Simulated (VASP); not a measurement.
**GaN: geometry relaxation (part 3 of 3)**

The same run, continued: GaN (F-43m, 2 atoms in the cell); Kohn-Sham DFT of a periodic cell, PBE, VASP PAW PBE potentials, recommended, no spin polarisation (VASP 6.6.1); cutoff 200 eV, 12×12×12 k-mesh, Gaussian smearing of 0.02 eV. The structure derives from a Materials Project entry.

Geometry of the input (Å; fractional positions):
```
0.0000  2.2535  2.2535
2.2535  0.0000  2.2535
2.2535  2.2535  0.0000
Ga 0.0000  0.0000  0.0000
N  0.7500  0.7500  0.7500
```

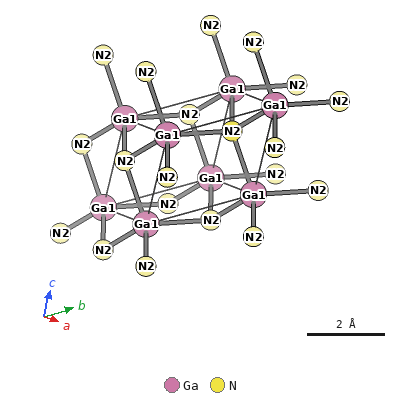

Fig. 1: The geometry at step 4, counting from 0 (ball-and-stick view of the cell of the calculation, seen slightly off an axis; neighbours outside the cell are drawn fainter; atoms are numbered from 1 in the order of the input).

Parts of OUTCAR, continued:
```
 -----------------------------------------------------------------------------
  energy-cutoff  :      200.00
  volume of cell :       19.21
      direct lattice vectors                 reciprocal lattice vectors
     0.000000000  2.125769564  2.125769564    -0.235208937  0.235208937  0.235208937
     2.125769564 -0.000000000  2.125769564     0.235208937 -0.235208937  0.235208937
     2.125769564  2.125769564 -0.000000000     0.235208937  0.235208937 -0.235208937

 POSITION                                       TOTAL-FORCE (eV/Angst)
 -----------------------------------------------------------------------------------
      2.12577      2.12577     -0.00000        -0.000000     -0.000000     -0.000000
      3.18865      3.18865      3.18865         0.000000      0.000000      0.000000
 -----------------------------------------------------------------------------------
    total drift:                                0.000008      0.000008      0.000003

  FREE ENERGIE OF THE ION-ELECTRON SYSTEM (eV)
  ---------------------------------------------------
  free  energy   TOTEN  =       -13.6540847829 eV

  energy  without entropy=      -13.6540847829  energy(sigma->0) =      -13.65408478

--------------------------------------- Ionic step        5  -------------------------------------------

 number of electron      17.9999950 magnetization

------------------------ aborting loop because EDIFF is reached ----------------------------------------

  FORCE on cell =-STRESS in cart. coord.  units (eV):
  Direction    XX          YY          ZZ          XY          YZ          ZX
  --------------------------------------------------------------------------------------
  -------------------------------------------------------------------------------------
  Total       -0.0383816     -0.0383816     -0.0383816     -0.0000000     -0.0000000      0.0000000
  in kB       -3.3615689     -3.3615689     -3.3615689     -0.0000000     -0.0000000      0.0000000
  external PRESSURE =      -3.3615689 kB  Pullay stress =       0.0000000 kB

 VOLUME and BASIS-vectors are now :
 -----------------------------------------------------------------------------
  energy-cutoff  :      200.00
  volume of cell :       18.29
      direct lattice vectors                 reciprocal lattice vectors
     0.000000000  2.091319447  2.091319447    -0.239083513  0.239083513  0.239083513
     2.091319447 -0.000000000  2.091319447     0.239083513 -0.239083513  0.239083513
     2.091319447  2.091319447 -0.000000000     0.239083513  0.239083513 -0.239083513

 POSITION                                       TOTAL-FORCE (eV/Angst)
 -----------------------------------------------------------------------------------
      0.00000      0.00000      0.00000        -0.000000     -0.000000     -0.000000
      3.13698      3.13698      3.13698         0.000000      0.000000      0.000000
 -----------------------------------------------------------------------------------
    total drift:                                0.000015      0.000015      0.000005

  FREE ENERGIE OF THE ION-ELECTRON SYSTEM (eV)
  ---------------------------------------------------
  free  energy   TOTEN  =       -13.7399292580 eV

  energy  without entropy=      -13.7399292580  energy(sigma->0) =      -13.73992926

--------------------------------------- Ionic step        6  -------------------------------------------

 number of electron      17.9999946 magnetization

------------------------ aborting loop because EDIFF is reached ----------------------------------------

  FORCE on cell =-STRESS in cart. coord.  units (eV):
  Direction    XX          YY          ZZ          XY          YZ          ZX
  --------------------------------------------------------------------------------------
  -------------------------------------------------------------------------------------
  Total        0.2904814      0.2904814      0.2904814     -0.0000000     -0.0000000     -0.0000000
  in kB       25.5599592     25.5599592     25.5599592     -0.0000000     -0.0000000     -0.0000000
  external PRESSURE =      25.5599592 kB  Pullay stress =       0.0000000 kB

 VOLUME and BASIS-vectors are now :
 -----------------------------------------------------------------------------
  energy-cutoff  :      200.00
  volume of cell :       18.21
      direct lattice vectors                 reciprocal lattice vectors
     0.000000000  2.088075820  2.088075820    -0.239454906  0.239454906  0.239454906
     2.088075820 -0.000000000  2.088075820     0.239454906 -0.239454906  0.239454906
     2.088075820  2.088075820 -0.000000000     0.239454906  0.239454906 -0.239454906

 POSITION                                       TOTAL-FORCE (eV/Angst)
 -----------------------------------------------------------------------------------
      2.08808      2.08808     -0.00000         0.000000      0.000000      0.000000
      3.13211      3.13211      3.13211        -0.000000     -0.000000     -0.000000
 -----------------------------------------------------------------------------------
    total drift:                                0.000016      0.000016      0.000005

  FREE ENERGIE OF THE ION-ELECTRON SYSTEM (eV)
  ---------------------------------------------------
  free  energy   TOTEN  =       -13.7393500982 eV

  energy  without entropy=      -13.7393500982  energy(sigma->0) =      -13.73935010

--------------------------------------- Ionic step        7  -------------------------------------------

 number of electron      17.9999962 magnetization

------------------------ aborting loop because EDIFF is reached ----------------------------------------

  FORCE on cell =-STRESS in cart. coord.  units (eV):
  Direction    XX          YY          ZZ          XY          YZ          ZX
  --------------------------------------------------------------------------------------
  -------------------------------------------------------------------------------------
  Total       -0.9335486     -0.9335486     -0.9335486      0.0000000     -0.0000000      0.0000000
  in kB      -80.7168331    -80.7168331    -80.7168331      0.0000000     -0.0000000      0.0000000
  external PRESSURE =     -80.7168331 kB  Pullay stress =       0.0000000 kB

 VOLUME and BASIS-vectors are now :
 -----------------------------------------------------------------------------
  energy-cutoff  :      200.00
  volume of cell :       18.53
      direct lattice vectors                 reciprocal lattice vectors
     0.000000000  2.100315189  2.100315189    -0.238059508  0.238059508  0.238059508
     2.100315189 -0.000000000  2.100315189     0.238059508 -0.238059508  0.238059508
     2.100315189  2.100315189 -0.000000000     0.238059508  0.238059508 -0.238059508

 POSITION                                       TOTAL-FORCE (eV/Angst)
 -----------------------------------------------------------------------------------
      0.00000      0.00000      0.00000         0.000000      0.000000      0.000000
      3.15047      3.15047      3.15047        -0.000000     -0.000000     -0.000000
 -----------------------------------------------------------------------------------
    total drift:                                0.000014      0.000014      0.000004

  FREE ENERGIE OF THE ION-ELECTRON SYSTEM (eV)
  ---------------------------------------------------
  free  energy   TOTEN  =       -13.7336564950 eV

  energy  without entropy=      -13.7336564950  energy(sigma->0) =      -13.73365649

--------------------------------------- Ionic step        8  -------------------------------------------

 number of electron      17.9999949 magnetization

 Free energy of the ion-electron system (eV)
  ---------------------------------------------------
  ext. energy  EPLUGINS =         0.00000000
  ---------------------------------------------------
  free energy    TOTEN  =       -13.73993961 eV

  energy without entropy =      -13.73993961  energy(sigma->0) =      -13.73993961

 E-fermi :   8.2261     XC(G=0): -12.9372     alpha+bet :-16.7478

 val. band max:        8.0753998970   @ k =  -0.0833   0.0833   0.0000
 cond. band min:      10.9217038842   @ k =   0.0000   0.0000   0.0000
 fundamental gap:      2.8463039872
 Fermi energy:         8.2260985930

 k-point     1 :       0.0000    0.0000    0.0000
  band No.  band energies     occupation
      1     -10.3544      2.00000
      2      -5.9230      2.00000
      3      -5.9230      2.00000
      4      -5.9230      2.00000
      5      -5.2962      2.00000
      6      -5.2962      2.00000
      7       7.9603      2.00000
      8       7.9603      2.00000
      9       7.9603      2.00000
     10      10.9217      0.00000
     11      19.8316      0.00000
     12      19.8317      0.00000
     13      19.8317      0.00000

 k-point     2 :       0.0833    0.0000    0.0000
  band No.  band energies     occupation
      1     -10.2410      2.00000
      2      -5.8942      2.00000
      3      -5.8914      2.00000
      4      -5.8914      2.00000
      5      -5.2780      2.00000
      6      -5.2780      2.00000
      7       7.2873      2.00000
      8       8.0370      2.00000
      9       8.0370      2.00000
     10      11.5592      0.00000
     11      19.4814      0.00000
     12      19.9972      0.00000
     13      19.9972      0.00000

 k-point     3 :       0.1667    0.0000    0.0000
  band No.  band energies     occupation
      1      -9.9380      2.00000
      2      -5.8479      2.00000
      3      -5.8479      2.00000
      4      -5.8221      2.00000
      5      -5.2849      2.00000
      6      -5.2849      2.00000
      7       5.6080      2.00000
      8       7.7582      2.00000
      9       7.7582      2.00000
     10      12.5640      0.00000
     11      18.7929      0.00000
     12      20.2991      0.00000
     13      20.2992      0.00000

 k-point     4 :       0.2500    0.0000    0.0000
  band No.  band energies     occupation
      1      -9.5118      2.00000
      2      -5.7972      2.00000
      3      -5.7972      2.00000
      4      -5.6078      2.00000
      5      -5.2748      2.00000
      6      -5.2748      2.00000
      7       3.7287      2.00000
      8       7.4210      2.00000
      9       7.4210      2.00000
     10      13.4169      0.00000
     11      18.3489      0.00000
     12      20.3491      0.00000
     13      20.3491      0.00000

 k-point     5 :       0.3333    0.0000    0.0000
  band No.  band energies     occupation
      1      -9.1019      2.00000
      2      -5.7668      2.00000
      3      -5.7668      2.00000
      4      -5.2489      2.00000
      5      -5.2489      2.00000
      6      -5.1762      2.00000
      7       1.7907      2.00000
      8       7.0901      2.00000
      9       7.0901      2.00000
     10      13.8884      0.00000
     11      18.1383      0.00000
     12      20.0675      0.00000
     13      20.0675      0.00000

 [... the levels of 18 k-points are left out ...]

 k-point    24 :      -0.4167    0.1667    0.0000
  band No.  band energies     occupation
      1      -8.6098      2.00000
      2      -5.7321      2.00000
      3      -5.6484      2.00000
      4      -5.2973      2.00000
      5      -5.2173      2.00000
      6      -3.8506      2.00000
      7      -0.0253      2.00000
      8       5.0282      2.00000
      9       6.4118      2.00000
     10      15.4620      0.00000
     11      16.5224      0.00000
     12      20.3329      0.00000
     13      20.6839      0.00000

 [... further k-points ...]

------------------------ aborting loop because EDIFF is reached ----------------------------------------

  FORCE on cell =-STRESS in cart. coord.  units (eV):
  Direction    XX          YY          ZZ          XY          YZ          ZX
  --------------------------------------------------------------------------------------
  -------------------------------------------------------------------------------------
  Total       -0.0014893     -0.0014893     -0.0014893      0.0000000     -0.0000000     -0.0000000
  in kB       -0.1305020     -0.1305020     -0.1305020      0.0000000     -0.0000000     -0.0000000
  external PRESSURE =      -0.1305020 kB  Pullay stress =       0.0000000 kB

 VOLUME and BASIS-vectors are now :
 -----------------------------------------------------------------------------
  energy-cutoff  :      200.00
  volume of cell :       18.28
      direct lattice vectors                 reciprocal lattice vectors
     0.000000000  2.090956135  2.090956135    -0.239125055  0.239125055  0.239125055
     2.090956135 -0.000000000  2.090956135     0.239125055 -0.239125055  0.239125055
     2.090956135  2.090956135 -0.000000000     0.239125055  0.239125055 -0.239125055

 POSITION                                       TOTAL-FORCE (eV/Angst)
 -----------------------------------------------------------------------------------
      2.09096      2.09096     -0.00000         0.000000     -0.000000      0.000000
      3.13643      3.13643      3.13643        -0.000000      0.000000     -0.000000
 -----------------------------------------------------------------------------------
    total drift:                                0.000015      0.000015      0.000005

  FREE ENERGIE OF THE ION-ELECTRON SYSTEM (eV)
  ---------------------------------------------------
  free  energy   TOTEN  =       -13.7399396056 eV

  energy  without entropy=      -13.7399396056  energy(sigma->0) =      -13.73993961

 reached required accuracy - stopping structural energy minimisation
```

CONTCAR:
```
GaN
   1.00000000000000
     0.0000000000000000    2.0909561349960248    2.0909561349960248
     2.0909561349960248   -0.0000000000000000    2.0909561349960248
     2.0909561349960248    2.0909561349960248   -0.0000000000000000
  Ga              N
     1     1
Direct
     0.0000000000000000    0.0000000000000000    1.0000000000000000
     0.7500000000000000    0.7500000000000000    0.7500000000000000

  0.00000000E+00  0.00000000E+00  0.00000000E+00
  0.00000000E+00  0.00000000E+00  0.00000000E+00
```

Trajectory as extended XYZ (Å, eV, eV/Å), 8 frames, from step=0 to step=7:
```
2
Lattice="0.0000 2.2535 2.2535 2.2535 0.0000 2.2535 2.2535 2.2535 0.0000" Properties=species:S:1:pos:R:3:forces:R:3 step=0 energy=-11.92402
Ga    0.0000    0.0000    0.0000    0.0000   0.0000   0.0000
N     3.3803    3.3803    3.3803    0.0000   0.0000   0.0000
2
Lattice="0.0000 1.3484 1.3484 1.3484 -0.0000 1.3484 1.3484 1.3484 -0.0000" Properties=species:S:1:pos:R:3:forces:R:3 step=1 energy=86.93978
Ga    1.3484    1.3484    0.0000    0.0000   0.0000   0.0000
N     2.0225    2.0225    2.0225    0.0000   0.0000   0.0000
2
Lattice="0.0000 2.1452 2.1452 2.1452 -0.0000 2.1452 2.1452 2.1452 -0.0000" Properties=species:S:1:pos:R:3:forces:R:3 step=2 energy=-13.53312
Ga    2.1452    2.1452    4.2904    0.0000   0.0000   0.0000
N     3.2178    3.2178    3.2178    0.0000   0.0000   0.0000
2
Lattice="0.0000 2.1258 2.1258 2.1258 -0.0000 2.1258 2.1258 2.1258 -0.0000" Properties=species:S:1:pos:R:3:forces:R:3 step=3 energy=-13.65408
Ga    2.1258    2.1258    0.0000    0.0000   0.0000   0.0000
N     3.1887    3.1887    3.1887    0.0000   0.0000   0.0000
2
Lattice="0.0000 2.0913 2.0913 2.0913 -0.0000 2.0913 2.0913 2.0913 -0.0000" Properties=species:S:1:pos:R:3:forces:R:3 step=4 energy=-13.73993
Ga    0.0000    0.0000    0.0000    0.0000   0.0000   0.0000
N     3.1370    3.1370    3.1370    0.0000   0.0000   0.0000
2
Lattice="0.0000 2.0881 2.0881 2.0881 -0.0000 2.0881 2.0881 2.0881 -0.0000" Properties=species:S:1:pos:R:3:forces:R:3 step=5 energy=-13.73935
Ga    2.0881    2.0881    0.0000    0.0000   0.0000   0.0000
N     3.1321    3.1321    3.1321    0.0000   0.0000   0.0000
2
Lattice="0.0000 2.1003 2.1003 2.1003 -0.0000 2.1003 2.1003 2.1003 -0.0000" Properties=species:S:1:pos:R:3:forces:R:3 step=6 energy=-13.73366
Ga    0.0000    0.0000    0.0000    0.0000   0.0000   0.0000
N     3.1505    3.1505    3.1505    0.0000   0.0000   0.0000
2
Lattice="0.0000 2.0910 2.0910 2.0910 -0.0000 2.0910 2.0910 2.0910 -0.0000" Properties=species:S:1:pos:R:3:forces:R:3 step=7 energy=-13.73994
Ga    2.0910    2.0910    0.0000    0.0000   0.0000   0.0000
N     3.1364    3.1364    3.1364    0.0000   0.0000   0.0000
```

Results in brief:

```csv
quantity,value
outcome,converged
space group (tolerance 0.01 Å),F-43m (216)
electrons treated,18
free energy,−13.7399 eV
Fermi energy,8.226 eV
gap on the k-point mesh,2.85 eV
pressure,−0.01 GPa
final volume,18.28 Å³
largest force (length of the vector) at the end,under 0.001 eV/Å
final cell,"a = 2.957 Å, b = 2.957 Å, c = 2.957 Å, α = 60.00°, β = 60.00°, γ = 60.00°"
wall time,16 s
peak memory,0.12 GiB
```

Notes:

The volume changed by more than 5 % on the plane waves of the start, so the result carries a basis error; a second relaxation from the end is advised.

Hardware: one MPI rank of Intel Xeon 6975P-C (Granite Rapids). The host was shared with other jobs.

A second look at the settings:

There is a fault in the input of the VASP run above. ENCUT = 200 eV lies below the default cutoff (ENMAX) of the N potential. An incomplete basis shows most in the stress, where it acts as a false pressure (Pulay stress), and so also in a relaxed cell. The usual choice for stresses is about 1.3 times the largest ENMAX.

The run was repeated with this line in the INCAR, and nothing else changed:

```
ENCUT = 520
```

|  | first run | second run |
| --- | --- | --- |
| relaxed volume per atom (Å³) | 9.14 | 11.77 |
| relaxed length of the first cell vector (Å) | 2.957 | 3.217 |
| gap on the k mesh (eV) | 2.85 | 1.54 |

With the change the relaxed volume per atom grows by 2.63 Å³ (29 %) and the gap falls by 1.31 eV. As far as this setting goes, the second run's values are the better ones. The other settings and the input cell are as before, and weren't tested.

Both runs used VASP 6.6.1, the later one in a build with local bug fixes that don't change this comparison. The second took 21 s on one core of an Intel Xeon 6975P-C, on a shared host.

The calculation was launched with:

```sh
cat potpaw_PBE.64/Ga_d/POTCAR potpaw_PBE.64/N/POTCAR > POTCAR
mpirun -np 1 vasp_std > vasp.out
```
